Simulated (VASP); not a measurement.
**Ga$_{3}$BiO$_{4}$: geometry relaxation (part 2 of 4)**

Ga$_{3}$BiO$_{4}$ (P1, 8 atoms in the cell); Kohn-Sham DFT of a periodic cell, PBE, VASP PAW PBE potentials, recommended, no spin polarisation (VASP 6.6.1); cutoff 520 eV, 7×7×7 k-mesh, Gaussian smearing of 0.15 eV. The structure was built on a prototype by a generator; it need not be a known phase.

Geometry of the input (Å; fractional positions):
```
-2.1748  2.0742  6.3630
2.1728  -2.2382  6.4180
2.1886  2.2520  -6.4187
Ga 0.2334  0.7487  0.4845
Ga 0.7310  0.2377  0.4787
Ga 0.9992  0.9980  0.0014
Bi 0.5024  0.4883  0.9961
O  0.0898  0.0831  0.5002
O  0.4290  0.9032  0.9986
O  0.5856  0.5781  0.4979
O  0.8936  0.3977  0.9802
```

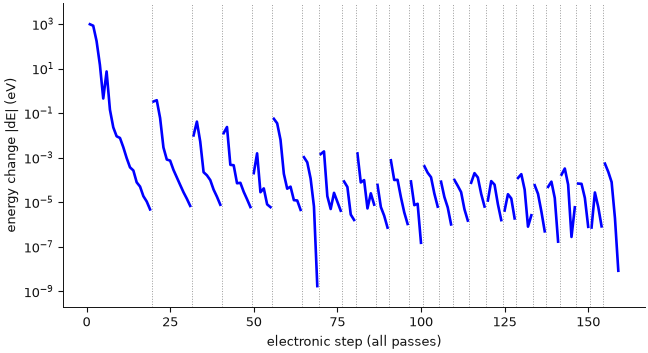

**Figure 1.** Convergence of the self-consistent field: energy change |dE| against the electronic step. Each stretch between dotted lines is the SCF of one geometry step of a relaxation. The 26 ionic steps take 4 to 19 electronic steps each. The density is held fixed in the first few steps, and dE rises again when its update begins.

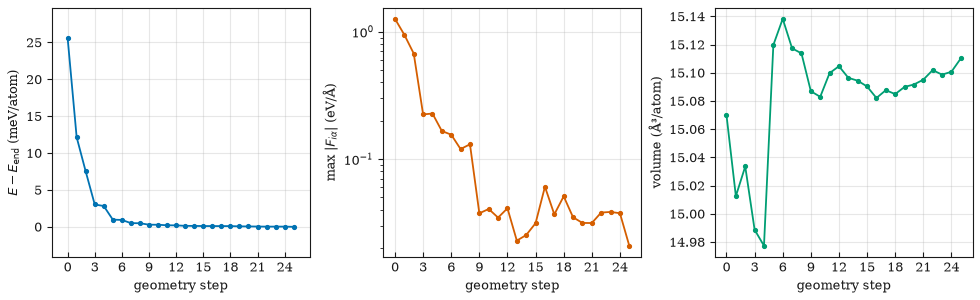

**Figure 2.** Progress of the relaxation, step by step (steps are counted from 0).

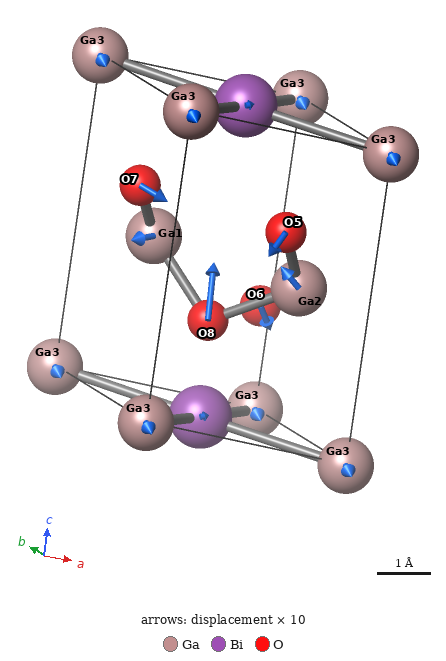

**Figure 3.** The starting structure with the displacements (without the part carried along by the change of the cell) as blue arrows, magnified 10 times (ball-and-stick view of the reduced cell, seen slightly off an axis). After 25 geometry steps the energy has fallen by 25.6 meV per atom. Largest force component: 1.3 eV/Å at the start, 0.021 eV/Å at the end. The atom that moves furthest relative to the cell is O8 (0.12 Å). Largest moves by element: O 0.12 Å, Ga 0.06 Å, Bi 0.02 Å. The volume changes by +0.3 %, with a 4.327 → 4.335 Å (+0.2 %), b 4.362 → 4.356 Å (−0.1 %), c 7.037 → 7.069 Å (+0.5 %), α 108.0° → 107.5°, β 106.4° → 107.4°, γ 90.4° → 90.0°. Distances before and after: Ga2–O6 1.775 → 1.877 Å, Ga1–O8 1.942 → 1.878 Å, Ga3–Bi4 3.022 → 3.073 Å, Ga1–O6 1.920 → 1.878 Å. Among the angles that change: O6–Ga1–O7 103.9° → 109.6°, O5–Ga1–O8 114.2° → 109.3°, O6–Ga2–O7 114.3° → 109.5°. The space group stays P1 (No. 1). (Atoms are counted from 1 in the order of the input.)

## Parts of OUTCAR
```
SYSTEM = Ga3BiO4
   EDIFF = 1E-5
   EDIFFG = -0.03
   ENCUT = 520
   GGA = PE
   IBRION = 2
   ISIF = 3
   ISMEAR = 0
   ISYM = 0
   LASPH = .True.
   LREAL = Auto
   NELM = 80
   NSW = 110
   PREC = Normal

 ion  position               nearest neighbor table
   1  0.233  0.749  0.484-   5 1.86   7 1.91   6 1.92   8 1.94
   2  0.731  0.238  0.479-   6 1.77   7 1.88   8 1.94   5 1.94
   3  0.999  0.998  0.001-   4 3.02   4 3.07   4 3.10   4 3.10
   4  0.502  0.488  0.996-   8 2.48   5 2.54   7 2.63   6 2.65   3 3.02   3 3.07   3 3.10   3 3.10

   5  0.090  0.083  0.500-   1 1.86   2 1.94   4 2.54
   6  0.429  0.903  0.999-   2 1.77   1 1.92   4 2.65
   7  0.586  0.578  0.498-   2 1.88   1 1.91   4 2.63
   8  0.894  0.398  0.980-   2 1.94   1 1.94   4 2.48

IMPORTANT INFORMATION: All symmetrisations will be switched off!
NOSYMM: (Re-)initialisation of all symmetry stuff for point group C_1.

----------------------------------------------------------------------------------------

                                     Primitive cell

  volume of cell :     120.5590

  direct lattice vectors                    reciprocal lattice vectors
    -2.174790420  2.074192060  6.362966800    -0.000725184  0.232197313  0.081220140
     2.172836860 -2.238166480  6.418013470     0.229290962  0.000273791  0.078279819
     2.188644090  2.252020150 -6.418677190     0.228548362  0.230455738  0.002991580

  length of vectors
     7.036997412  7.135930641  7.145710222     0.245993555  0.242285267  0.324581501

  position of ions in fractional coordinates (direct lattice)
     0.233395750  0.748690470  0.484481850
     0.731010770  0.237679360  0.478688030
     0.999151300  0.998013800  0.001428800
     0.502363460  0.488314460  0.996108250
     0.089835480  0.083117000  0.500163960
     0.428987750  0.903151120  0.998609810
     0.585566190  0.578097210  0.497868760
     0.893567000  0.397688150  0.980233680

  ion indices of the primitive-cell ions
   primitive index   ion index
                 1           1
                 2           2
                 3           3
                 4           4
                 5           5
                 6           6
                 7           7
                 8           8

----------------------------------------------------------------------------------------

 KPOINTS: k-points

Automatic generation of k-mesh.
 Grid dimensions read from file:
 generate k-points for:    7    7    7

 Generating k-lattice:

  Cartesian coordinates                     Fractional coordinates (reciprocal lattice)
    -0.000103598  0.033171045  0.011602877     0.142857143  0.000000000  0.000000000
     0.032755852  0.000039113  0.011182831     0.000000000  0.142857143  0.000000000
     0.032649766  0.032922248  0.000427369     0.000000000 -0.000000000  0.142857143

  Length of vectors
     0.035141936  0.034612181  0.046368786

  Shift w.r.t. Gamma in fractional coordinates (k-lattice)
     0.000000000  0.000000000  0.000000000

 Subroutine IBZKPT returns following result:
 ===========================================

 Found    172 irreducible k-points:

 Following reciprocal coordinates:
            Coordinates               Weight
  0.000000  0.000000  0.000000      1.000000
  0.142857  0.000000 -0.000000      2.000000
  0.285714  0.000000 -0.000000      2.000000
  0.428571  0.000000 -0.000000      2.000000
  0.000000  0.142857 -0.000000      2.000000
  0.142857  0.142857 -0.000000      2.000000
  0.285714  0.142857 -0.000000      2.000000
  0.428571  0.142857 -0.000000      2.000000
 -0.428571  0.142857  0.000000      2.000000
 -0.285714  0.142857  0.000000      2.000000
 -0.142857  0.142857 -0.000000      2.000000
 -0.000000  0.285714 -0.000000      2.000000
  0.142857  0.285714  0.000000      2.000000
  0.285714  0.285714 -0.000000      2.000000
  0.428571  0.285714 -0.000000      2.000000
 -0.428571  0.285714  0.000000      2.000000
 -0.285714  0.285714 -0.000000      2.000000
 -0.142857  0.285714  0.000000      2.000000
  0.000000  0.428571 -0.000000      2.000000
  0.142857  0.428571 -0.000000      2.000000
  0.285714  0.428571 -0.000000      2.000000
  0.428571  0.428571 -0.000000      2.000000
 -0.428571  0.428571 -0.000000      2.000000
 -0.285714  0.428571 -0.000000      2.000000
 [... further k-points ...]
   k-points           NKPTS =    172   k-points in BZ     NKDIM =    172   number of bands    NBANDS=     46
   number of dos      NEDOS =    301   number of ions     NIONS =      8
   total plane-waves  NPLWV =  64000
   dimension x,y,z NGX =    40 NGY =   40 NGZ =   40
   dimension x,y,z NGXF=    80 NGYF=   80 NGZF=   80
   ions per type =               3   1   4
   NGX,Y,Z   is equivalent  to a cutoff of   9.45,  9.32,  9.31 a.u.
   NGXF,Y,Z  is equivalent  to a cutoff of  18.90, 18.64, 18.61 a.u.
 SYSTEM =  Ga3BiO4
   PREC   = normal    normal or accurate (medium, high low for compatibility)
   ISTART =      0    job   : 0-new  1-cont  2-samecut
   ICHARG =      2    charge: 1-file 2-atom 10-const
   ISPIN  =      1    spin polarized calculation?
   LNONCOLLINEAR =      F non collinear calculations
   LSORBIT =      F    spin-orbit coupling
   LASPH  =      T    aspherical Exc in radial PAW
   ENCUT  =  520.0 eV  38.22 Ry    6.18 a.u.  13.08 13.27 13.29*2*pi/ulx,y,z
   NELM   =     80;   NELMIN=  2; NELMDL= -5     # of ELM steps
   EDIFF  = 0.1E-04   stopping-criterion for ELM
   LREAL  =      T    real-space projection
   EDIFFG = -.3E-01   stopping-criterion for IOM
   NSW    =    110    number of steps for IOM
   IBRION =      2    ionic relax: 0-MD 1-quasi-New 2-CG
   NFREE  =      1    steps in history (QN), initial steepest desc. (CG)
   ISIF   =      3    stress and relaxation
   ISYM   =      0    0-nonsym 1-usesym 2-fastsym
   POTIM  = 0.5000    time-step for ionic-motion
   TEBEG  =    0.0;   TEEND  =   0.0 temperature during run
   PSTRESS=    0.0 pullay stress
   NELECT =      78.0000    total number of electrons
   NUPDOWN=      -1.0000    fix difference up-down
   EMIN   =  10.00;   EMAX   =-10.00  energy-range for DOS
   EFERMI =   0.00;   METHOD = LEGACY
   ISMEAR =     0;   SIGMA  =   0.15  broadening in eV -4-tet -1-fermi 0-gaus
   EFERMI_NEDOS =   21; number of points for ismear=-14 and -15
   IALGO  =     68    algorithm
   IMIX   =      4    mixing-type and parameters
     AMIX     =   0.40;   BMIX     =  1.00
     AMIX_MAG =   1.60;   BMIX_MAG =  1.00
  volume/ion in A,a.u.               =      15.07       101.70
  Fermi-wavevector in a.u.,A,eV,Ry     =   1.415923  2.675707 27.277493  2.004839
  Thomas-Fermi vector in A             =   2.537311
   LORBIT       =      0    0 simple, 1 ext, 2 COOP (PROOUT), +10 PAW based schemes
   GGA     = PE    functional components
   LHFCALC =     F    Hartree Fock is set to
   AEXX    =    0.0000 exact exchange contribution
   IVDW    =     0    specifies the selected vdW correction
   LEPSILON=     F    determine dielectric tensor
   LRPA    =     F    only Hartree local field effects (RPA)
 conjugate gradient relaxation of ions
 non-spin polarized calculation
 RMM-DIIS sequential band-by-band and
 Gauss-broadening in eV      SIGMA  =   0.15
  energy-cutoff  :      520.00
  volume of cell :      120.56
 maximum number of plane-waves:      3272
   NGX = 27   NGY = 27   NGZ = 27

--------------------------------------- Ionic step        1  -------------------------------------------

 number of electron      78.0000007 magnetization

 Free energy of the ion-electron system (eV)
  ---------------------------------------------------
  ext. energy  EPLUGINS =         0.00000000
  ---------------------------------------------------
  free energy    TOTEN  =       -42.18304936 eV

  energy without entropy =      -42.16063874  energy(sigma->0) =      -42.17184405

------------------------ aborting loop because EDIFF is reached ----------------------------------------

  FORCE on cell =-STRESS in cart. coord.  units (eV):
  Direction    XX          YY          ZZ          XY          YZ          ZX
  --------------------------------------------------------------------------------------
  -------------------------------------------------------------------------------------
  Total       -0.1224312     -0.4664478     -0.0245698      0.0784031      0.9060963      1.4539623
  in kB       -1.6270575     -6.1988884     -0.3265226      1.0419437     12.0416269     19.3225283
  external PRESSURE =      -2.7174895 kB  Pullay stress =       0.0000000 kB

 VOLUME and BASIS-vectors are now :
 -----------------------------------------------------------------------------
  energy-cutoff  :      520.00
  volume of cell :      120.56
      direct lattice vectors                 reciprocal lattice vectors
    -2.174790420  2.074192060  6.362966800    -0.000725184  0.232197313  0.081220140
     2.172836860 -2.238166480  6.418013470     0.229290962  0.000273791  0.078279819
     2.188644090  2.252020150 -6.418677190     0.228548362  0.230455738  0.002991580

 POSITION                                       TOTAL-FORCE (eV/Angst)
 -----------------------------------------------------------------------------------
      2.17955     -0.10052      3.18046        -0.494385      0.507361     -0.353133
     -0.02568      2.06231      3.10428         0.998564      1.146515      0.929783
     -0.00130     -0.15807     12.75366        -0.108685      0.010492     -0.095939
      2.14862      2.19233     -0.06317         0.053780     -0.049031     -0.064734
      1.07991      1.12669     -2.10532         0.418789     -0.196835     -0.613464
      3.21504      1.11729      2.11632        -1.092041     -1.261423     -0.611337
      1.07228      1.04191      4.24052         0.056461     -0.326478     -0.356134
      1.06617      3.17084      1.94630         0.167517      0.169399      1.164958
 -----------------------------------------------------------------------------------
    total drift:                               -0.007971      0.007787     -0.017305

  FREE ENERGIE OF THE ION-ELECTRON SYSTEM (eV)
  ---------------------------------------------------
  free  energy   TOTEN  =       -42.1830493612 eV

  energy  without entropy=      -42.1606387373  energy(sigma->0) =      -42.17184405

--------------------------------------- Ionic step        2  -------------------------------------------

 number of electron      78.0000021 magnetization

------------------------ aborting loop because EDIFF is reached ----------------------------------------

  FORCE on cell =-STRESS in cart. coord.  units (eV):
  Direction    XX          YY          ZZ          XY          YZ          ZX
  --------------------------------------------------------------------------------------
  -------------------------------------------------------------------------------------
  Total        0.0599046      0.3146402      0.4578051     -0.6724963     -0.4955434     -1.7015663
  in kB        0.7991462      4.1973957      6.1072597     -8.9713053     -6.6106993    -22.6994116
  external PRESSURE =       3.7012672 kB  Pullay stress =       0.0000000 kB

 VOLUME and BASIS-vectors are now :
 -----------------------------------------------------------------------------
  energy-cutoff  :      520.00
  volume of cell :      120.10
      direct lattice vectors                 reciprocal lattice vectors
    -2.116414462  2.102097105  6.354289241    -0.001537420  0.232414794  0.079975540
     2.226446733 -2.195775154  6.423884250     0.228791127 -0.000251923  0.076286489
     2.131814862  2.211648329 -6.386231254     0.228610341  0.230998917 -0.000275077

 POSITION                                       TOTAL-FORCE (eV/Angst)
 -----------------------------------------------------------------------------------
      2.18181     -0.05753      3.18144         0.048759     -0.252824      0.053801
      0.05109      2.12888      3.16044        -0.792295     -0.617337     -0.466311
      0.10517     -0.08746     12.74623        -0.117471      0.051409      0.018548
      2.15008      2.18445     -0.03545         0.056295     -0.053312      0.091742
      1.08111      1.10290     -2.11885        -0.190927      0.222406     -0.241020
      3.17882      1.06636      2.12001         0.945129      0.634809      0.021134
      1.11173      1.04686      4.23774        -0.231556     -0.168629      0.175926
      1.09252      3.18152      2.02899         0.282064      0.183478      0.346179
 -----------------------------------------------------------------------------------
    total drift:                               -0.009032      0.004205      0.015528

  FREE ENERGIE OF THE ION-ELECTRON SYSTEM (eV)
  ---------------------------------------------------
  free  energy   TOTEN  =       -42.2909091081 eV

  energy  without entropy=      -42.2697517390  energy(sigma->0) =      -42.28033042

--------------------------------------- Ionic step        3  -------------------------------------------

 number of electron      78.0000030 magnetization

------------------------ aborting loop because EDIFF is reached ----------------------------------------

  FORCE on cell =-STRESS in cart. coord.  units (eV):
  Direction    XX          YY          ZZ          XY          YZ          ZX
  --------------------------------------------------------------------------------------
  -------------------------------------------------------------------------------------
  Total       -0.2992421     -0.1789650      0.0208448     -0.5884801     -0.0928871     -0.6240471
  in kB       -3.9864007     -2.3841112      0.2776873     -7.8395304     -1.2374096     -8.3133416
  external PRESSURE =      -2.0309415 kB  Pullay stress =       0.0000000 kB

 VOLUME and BASIS-vectors are now :
 -----------------------------------------------------------------------------
  energy-cutoff  :      520.00
  volume of cell :      120.27
      direct lattice vectors                 reciprocal lattice vectors
    -2.137447712  2.092042730  6.357415824    -0.001247113  0.232334639  0.080422672
     2.207130736 -2.211049034  6.421768969     0.228967228 -0.000064726  0.077003125
     2.152290815  2.226194568 -6.397921743     0.228581450  0.230798737  0.000902895

 POSITION                                       TOTAL-FORCE (eV/Angst)
```

(Continued in part 3 of 4.)

The PBE cell relaxation behind this (8 atoms in its input) took 24 min (wall time) on 8 MPI ranks of AMD EPYC 9R45 (Zen 5). Command: `mpirun -np 8 vasp_std > vasp.out`. The host was shared, so the time is rough.

A second look at the settings:

The output of the VASP run above holds a warning:

```
You have a (more or less) 'small supercell' and for smaller cells
it is recommended to use the reciprocal-space projection scheme!
The real-space optimization is not efficient for small cells and it
is also less accurate ...
Therefore, set LREAL=.FALSE. in the INCAR file.
```

LREAL = Auto evaluates the projectors on a real-space grid. That approximation is meant to save time in large cells, and LREAL = .FALSE. avoids its error.

So the calculation was run again with this line in the INCAR, all else as before:

```
LREAL = .FALSE.
```

The warning no longer appears.

|  | first run | second run |
| --- | --- | --- |
| relaxed length of the first cell vector (Å) | 7.069 | 7.077 |

Here the values hardly move, which could only be known by checking. The table's cell vectors are those of the input file, which needn't be the axes named or drawn above.

Both runs used VASP 6.6.1, the later one in a build with local bug fixes. The second took 90 min on one core of an Intel Xeon 6975P-C, on a shared host.
